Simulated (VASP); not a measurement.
**Potential calculation of GaSiCN (part 2 of 2)**

Continued. System: GaSiCN (interface cell, 16 atoms in the cell). Method: Kohn-Sham DFT of a periodic cell, LDA, VASP PAW LDA potentials, recommended, no spin polarisation (VASP 6.6.1); cutoff 220 eV, 3×2×1 k-mesh, Gaussian smearing of 0.05 eV. 

Geometry of the input (Å; fractional positions):
```
3.1405  0.0000  0.0000
0.0000  5.0875  0.0000
0.0000  0.0000  10.8831
Ga 0.0000  0.0000  0.1730
Ga 0.5000  0.0000  0.4324
Ga 0.5000  0.5000  0.0865
Ga 0.0000  0.5000  0.3459
N  0.0000  0.6220  0.1730
N  0.5000  0.6220  0.4324
N  0.5000  0.1220  0.0865
N  0.0000  0.1220  0.3459
Si 0.0000  0.0000  0.6792
Si 0.5000  0.0000  0.9198
Si 0.5000  0.5000  0.5991
Si 0.0000  0.5000  0.8396
C  0.0000  0.6220  0.6792
C  0.5000  0.6220  0.9198
C  0.5000  0.1220  0.5991
C  0.0000  0.1220  0.8396
```

## Parts of OUTCAR, continued
```
 k-point     1 :       0.0000    0.0000    0.0000
  band No.  band energies     occupation
      1      -9.9487      2.00000
      2      -9.5623      2.00000
      3      -8.9982      2.00000
      4      -8.9792      2.00000
      5      -7.9502      2.00000
      6      -7.4008      2.00000
      7      -7.3936      2.00000
      8      -7.3821      2.00000
      9      -7.3753      2.00000
     10      -7.3231      2.00000
     11      -7.3079      2.00000
     12      -7.2665      2.00000
     13      -7.2568      2.00000
     14      -7.1886      2.00000
     15      -7.1839      2.00000
     16      -7.1690      2.00000
     17      -7.0515      2.00000
     18      -7.0428      2.00000
     19      -7.0246      2.00000
     20      -6.9822      2.00000
     21      -6.9702      2.00000
     22      -6.8871      2.00000
     23      -6.8866      2.00000
     24      -5.6783      2.00000
     25      -5.6693      2.00000
     26      -5.5266      2.00000
     27      -4.4673      2.00000
     28      -3.5079      2.00000
     29      -1.3454      2.00000
     30      -0.8467      2.00000
     31      -0.2272      2.00000
     32      -0.1995      2.00000
     33       0.7522      2.00000
     34       1.8067      2.00000
     35       2.0766      2.00000
     36       2.1007      2.00000
     37       3.4459      2.00000
     38       3.5187      2.00000
     39       3.6950      2.00000
     40       3.9477      2.00000
     41       4.3328      2.00000
     42       4.3602      2.00000
     43       5.4942      2.00000
     44       5.6095      2.00000
     45       5.7132      2.00000
     46       5.8307      2.00000
     47       5.8763      2.00000
     48       6.0734      2.00000
     49       6.2167      2.00000
     50       6.7448      2.00000
     51       6.8384      2.00000
     52       6.9143      2.00000
     53       9.4714      0.00000
     54       9.7971      0.00000
     55      10.6705      0.00000
     56      11.0663      0.00000
     57      11.4065      0.00000
     58      11.9611      0.00000
     59      12.0268      0.00000
     60      13.2402      0.00000
     61      13.3065      0.00000
     62      13.3208      0.00000
     63      13.7670      0.00000
     64      13.9970      0.00000

 k-point     2 :       0.3333    0.0000    0.0000
  band No.  band energies     occupation
      1      -9.3697      2.00000
      2      -9.2577      2.00000
      3      -8.9762      2.00000
      4      -8.8721      2.00000
      5      -7.3958      2.00000
      6      -7.3524      2.00000
      7      -7.3219      2.00000
      8      -7.2716      2.00000
      9      -7.2441      2.00000
     10      -7.2422      2.00000
     11      -7.2375      2.00000
     12      -7.2313      2.00000
     13      -7.1940      2.00000
     14      -7.1532      2.00000
     15      -7.1455      2.00000
     16      -7.0893      2.00000
     17      -6.9926      2.00000
     18      -6.9745      2.00000
     19      -6.9530      2.00000
     20      -6.9276      2.00000
     21      -6.8512      2.00000
     22      -6.4923      2.00000
     23      -6.3173      2.00000
     24      -5.5169      2.00000
     25      -5.2749      2.00000
     26      -4.5177      2.00000
     27      -3.6448      2.00000
     28      -3.4710      2.00000
     29      -0.4871      2.00000
     30      -0.3437      2.00000
     31       0.0769      2.00000
     32       0.5250      2.00000
     33       0.6953      2.00000
     34       0.8650      2.00000
     35       1.1884      2.00000
     36       1.2096      2.00000
     37       1.6200      2.00000
     38       1.6946      2.00000
     39       2.2339      2.00000
     40       2.9146      2.00000
     41       2.9385      2.00000
     42       3.1470      2.00000
     43       3.2057      2.00000
     44       3.4593      2.00000
     45       3.7621      2.00000
     46       3.9315      2.00000
     47       4.7244      2.00000
     48       4.7809      2.00000
     49       5.4582      2.00000
     50       5.4605      2.00000
     51       5.6767      2.00000
     52       5.8844      2.00000
     53       9.9126      0.00000
     54      10.8745      0.00000
     55      11.3027      0.00000
     56      11.7404      0.00000
     57      11.8507      0.00000
     58      11.9358      0.00000
     59      12.7448      0.00000
     60      13.1193      0.00000
     61      13.4155      0.00000
     62      13.8510      0.00000
     63      14.1071      0.00000
     64      14.8131      0.00000

 k-point     3 :       0.0000    0.5000    0.0000
  band No.  band energies     occupation
      1      -9.4784      2.00000
      2      -9.4784      2.00000
      3      -9.0585      2.00000
      4      -9.0585      2.00000
      5      -7.4295      2.00000
      6      -7.4295      2.00000
      7      -7.3998      2.00000
      8      -7.3998      2.00000
      9      -7.3526      2.00000
     10      -7.3526      2.00000
     11      -7.2260      2.00000
     12      -7.2260      2.00000
     13      -7.2216      2.00000
     14      -7.2216      2.00000
     15      -7.1104      2.00000
     16      -7.1104      2.00000
     17      -7.0579      2.00000
     18      -7.0579      2.00000
     19      -6.9992      2.00000
     20      -6.9991      2.00000
     21      -6.9095      2.00000
     22      -6.9095      2.00000
     23      -6.5918      2.00000
     24      -6.5918      2.00000
     25      -6.4509      2.00000
     26      -6.4509      2.00000
     27      -4.7782      2.00000
     28      -4.7782      2.00000
     29      -0.8751      2.00000
     30      -0.8751      2.00000
     31       1.5895      2.00000
     32       1.5895      2.00000
     33       1.7810      2.00000
     34       1.7810      2.00000
     35       2.6123      2.00000
     36       2.6123      2.00000
     37       4.0454      2.00000
     38       4.0454      2.00000
     39       4.2585      2.00000
     40       4.2585      2.00000
     41       4.3493      2.00000
     42       4.3493      2.00000
     43       4.7169      2.00000
     44       4.7169      2.00000
     45       5.0357      2.00000
     46       5.0357      2.00000
     47       5.2044      2.00000
     48       5.2044      2.00000
     49       6.0681      2.00000
     50       6.0681      2.00000
     51       6.2022      2.00000
     52       6.2022      2.00000
     53      10.0584      0.00000
     54      10.0584      0.00000
     55      10.8052      0.00000
     56      10.8052      0.00000
     57      11.5666      0.00000
     58      11.5666      0.00000
     59      11.7921      0.00000
     60      11.7921      0.00000
     61      13.1196      0.00000
     62      13.1196      0.00000
     63      13.7872      0.00000
     64      13.7872      0.00000

 k-point     4 :       0.3333    0.5000    0.0000
  band No.  band energies     occupation
      1      -9.1783      2.00000
      2      -9.1783      2.00000
      3      -8.8937      2.00000
      4      -8.8937      2.00000
      5      -7.3566      2.00000
      6      -7.3566      2.00000
      7      -7.3102      2.00000
      8      -7.3101      2.00000
      9      -7.2707      2.00000
     10      -7.2707      2.00000
     11      -7.2347      2.00000
     12      -7.2347      2.00000
     13      -7.1600      2.00000
     14      -7.1600      2.00000
     15      -7.1060      2.00000
     16      -7.1060      2.00000
     17      -6.9935      2.00000
     18      -6.9934      2.00000
     19      -6.9341      2.00000
     20      -6.9341      2.00000
     21      -6.4730      2.00000
     22      -6.4730      2.00000
     23      -5.9027      2.00000
     24      -5.9027      2.00000
     25      -5.4213      2.00000
     26      -5.4213      2.00000
     27      -4.0271      2.00000
     28      -4.0271      2.00000
     29      -0.6178      2.00000
     30      -0.6178      2.00000
     31       0.0811      2.00000
     32       0.0811      2.00000
     33       0.2547      2.00000
     34       0.2547      2.00000
     35       1.5064      2.00000
     36       1.5064      2.00000
     37       1.6694      2.00000
     38       1.6694      2.00000
     39       3.7066      2.00000
     40       3.7066      2.00000
     41       4.0160      2.00000
     42       4.0160      2.00000
     43       4.2132      2.00000
     44       4.2132      2.00000
     45       4.3852      2.00000
     46       4.3852      2.00000
     47       4.7465      2.00000
     48       4.7465      2.00000
     49       5.0395      2.00000
     50       5.0395      2.00000
     51       5.4446      2.00000
     52       5.4446      2.00000
     53      10.7193      0.00000
     54      10.7193      0.00000
     55      11.0298      0.00000
     56      11.0298      0.00000
     57      12.0024      0.00000
     58      12.0024      0.00000
     59      12.2869      0.00000
     60      12.2869      0.00000
     61      13.3157      0.00000
     62      13.3157      0.00000
     63      13.5079      0.00000
     64      13.5079      0.00000

------------------------ aborting loop because EDIFF is reached ----------------------------------------

  FORCE on cell =-STRESS in cart. coord.  units (eV):
  Direction    XX          YY          ZZ          XY          YZ          ZX
  --------------------------------------------------------------------------------------
  -------------------------------------------------------------------------------------
  Total      -63.8832177    -62.9064747    -67.5495074      0.0000000      0.0000000      0.0000000
  in kB     -588.6331356   -579.6332241   -622.4150845      0.0000000      0.0000000      0.0000000
  external PRESSURE =    -596.8938147 kB  Pullay stress =       0.0000000 kB

 VOLUME and BASIS-vectors are now :
 -----------------------------------------------------------------------------
  energy-cutoff  :      220.00
  volume of cell :      173.88
      direct lattice vectors                 reciprocal lattice vectors
     3.140456503  0.000000000  0.000000000     0.318425044  0.000000000  0.000000000
     0.000000000  5.087539535  0.000000000     0.000000000  0.196558669  0.000000000
     0.000000000  0.000000000 10.883086468     0.000000000  0.000000000  0.091885698

 POSITION                                       TOTAL-FORCE (eV/Angst)
 -----------------------------------------------------------------------------------
      0.00000      0.00000      1.88228         0.000000     -0.035849      0.693208
      1.57023      0.00000      4.70569         0.000000      0.295783     -0.515537
      1.57023      2.54377      0.94114         0.000000      0.295783      0.515537
      0.00000      2.54377      3.76456         0.000000     -0.035849     -0.693208
      0.00000      3.16445      1.88228         0.000000     -0.313019      1.130889
      1.57023      3.16445      4.70569         0.000000     -0.947210      1.678403
      1.57023      0.62068      0.94114         0.000000     -0.947210     -1.678403
      0.00000      0.62068      3.76456         0.000000     -0.313019     -1.130889
      0.00000      0.00000      7.39225         0.000000     -0.008465     -0.896627
      1.57023      0.00000     10.01038         0.000000     -0.293056      0.985136
      1.57023      2.54377      6.51954         0.000000     -0.293056     -0.985136
      0.00000      2.54377      9.13767         0.000000     -0.008465      0.896627
      0.00000      3.16445      7.39225         0.000000      0.430282     -1.408321
      1.57023      3.16445     10.01038         0.000000      0.871536     -1.315743
      1.57023      0.62068      6.51954         0.000000      0.871536      1.315743
      0.00000      0.62068      9.13767         0.000000      0.430282      1.408321
 -----------------------------------------------------------------------------------
    total drift:                                0.000000      0.001071      0.000016

  FREE ENERGIE OF THE ION-ELECTRON SYSTEM (eV)
  ---------------------------------------------------
  free  energy   TOTEN  =      -120.3517821825 eV

  energy  without entropy=     -120.3517821825  energy(sigma->0) =     -120.35178218
```

## CONTCAR
```
GaSiCN
   1.00000000000000
     3.1404565028000002    0.0000000000000000    0.0000000000000000
     0.0000000000000000    5.0875395346000003    0.0000000000000000
     0.0000000000000000    0.0000000000000000   10.8830864677000001
  Ga              N               Si              C
     4     4     4     4
Direct
     0.0000000000000000    0.0000000000000000    0.1729544276999988
     0.5000000000000000    0.0000000000000000    0.4323860691999997
     0.5000000000000000    0.5000000000000000    0.0864772138000021
     0.0000000000000000    0.5000000000000000    0.3459088553999976
     0.0000000000000000    0.6219999999999999    0.1729544276999988
     0.5000000000000000    0.6219999999999999    0.4323860691999997
     0.5000000000000000    0.1219999999999999    0.0864772138000021
     0.0000000000000000    0.1219999999999999    0.3459088553999976
     0.0000000000000000    0.0000000000000000    0.6792421887000017
     0.5000000000000000    0.0000000000000000    0.9198105472000009
     0.5000000000000000    0.5000000000000000    0.5990527359000026
     0.0000000000000000    0.5000000000000000    0.8396210944000018
     0.0000000000000000    0.6219999999999999    0.6792421887000017
     0.5000000000000000    0.6219999999999999    0.9198105472000009
     0.5000000000000000    0.1219999999999999    0.5990527359000026
     0.0000000000000000    0.1219999999999999    0.8396210944000018

  0.00000000E+00  0.00000000E+00  0.00000000E+00
  0.00000000E+00  0.00000000E+00  0.00000000E+00
  0.00000000E+00  0.00000000E+00  0.00000000E+00
  0.00000000E+00  0.00000000E+00  0.00000000E+00
  0.00000000E+00  0.00000000E+00  0.00000000E+00
  0.00000000E+00  0.00000000E+00  0.00000000E+00
  0.00000000E+00  0.00000000E+00  0.00000000E+00
  0.00000000E+00  0.00000000E+00  0.00000000E+00
  0.00000000E+00  0.00000000E+00  0.00000000E+00
  0.00000000E+00  0.00000000E+00  0.00000000E+00
  0.00000000E+00  0.00000000E+00  0.00000000E+00
  0.00000000E+00  0.00000000E+00  0.00000000E+00
  0.00000000E+00  0.00000000E+00  0.00000000E+00
  0.00000000E+00  0.00000000E+00  0.00000000E+00
  0.00000000E+00  0.00000000E+00  0.00000000E+00
  0.00000000E+00  0.00000000E+00  0.00000000E+00
```

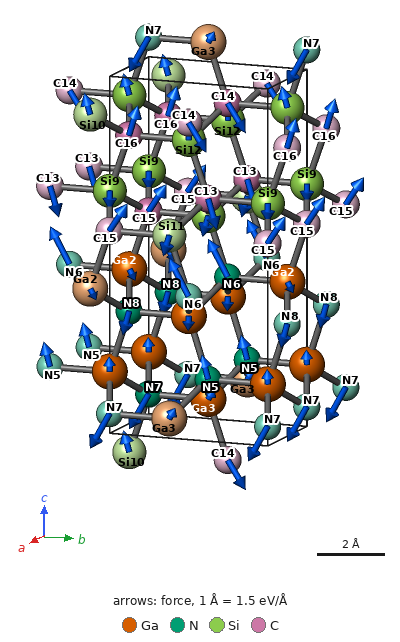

**Figure 1.** Forces on the atoms as blue arrows (ball-and-stick view of the cell of the calculation, seen slightly off an axis; neighbours outside the cell are drawn fainter; atoms are numbered from 1 in the order of the input). The largest act on N6, N7 (1.93 eV/Å); C14, C15 (1.58 eV/Å); C13, C16 (1.47 eV/Å); N5, N8 (1.17 eV/Å), among others. 

## Key numbers

- outcome: converged
- electrons treated: 104
- free energy: −120.3518 eV
- gap on the k-point mesh: 2.56 eV
- largest force (length of the vector): 1.927 eV/Å
- wall time: 3.3 s (CPU time 20 s)
- peak memory: 0.12 GiB

## Notes

The mesh needn't hold the band edges, so the true gap of this method can differ. The k-point mesh may be coarse for a cell of this size, so the results may not be converged.

Hardware: 8 MPI ranks of Intel Xeon Platinum 8488C (Sapphire Rapids). The host was shared with other jobs.

A second look at the settings:

There is a fault in the input of the VASP run above. ENCUT = 220 eV lies below the default cutoff (ENMAX) of the N potential. An incomplete basis shows most in the stress, where it acts as a false pressure (Pulay stress), and so also in a relaxed cell. The usual choice for stresses is about 1.3 times the largest ENMAX.

So the calculation was run again with this line in the INCAR, all else as before:

```
ENCUT = 520
```

|  | first run | second run |
| --- | --- | --- |
| pressure (GPa) | -59.69 | -4.80 |
| gap on the k mesh (eV) | 2.56 | 2.99 |
| largest force on an atom (eV/Å) | 1.927 | 1.839 |

With the change the pressure rises by 54.89 GPa and the gap rises by 0.43 eV. As far as this setting goes, the second run's values are the better ones. The other settings and the input cell are as before, and weren't tested.

Both runs used VASP 6.6.1, the later one in a build with local bug fixes that don't change this comparison. The second took 61 s on one core of an Intel Xeon Platinum 8375C, on a shared host.

Command line:

```sh
cat potpaw_LDA.64/Ga_d/POTCAR potpaw_LDA.64/N/POTCAR potpaw_LDA.64/Si/POTCAR potpaw_LDA.64/C/POTCAR > POTCAR
mpirun -np 8 vasp_std > vasp.out
```
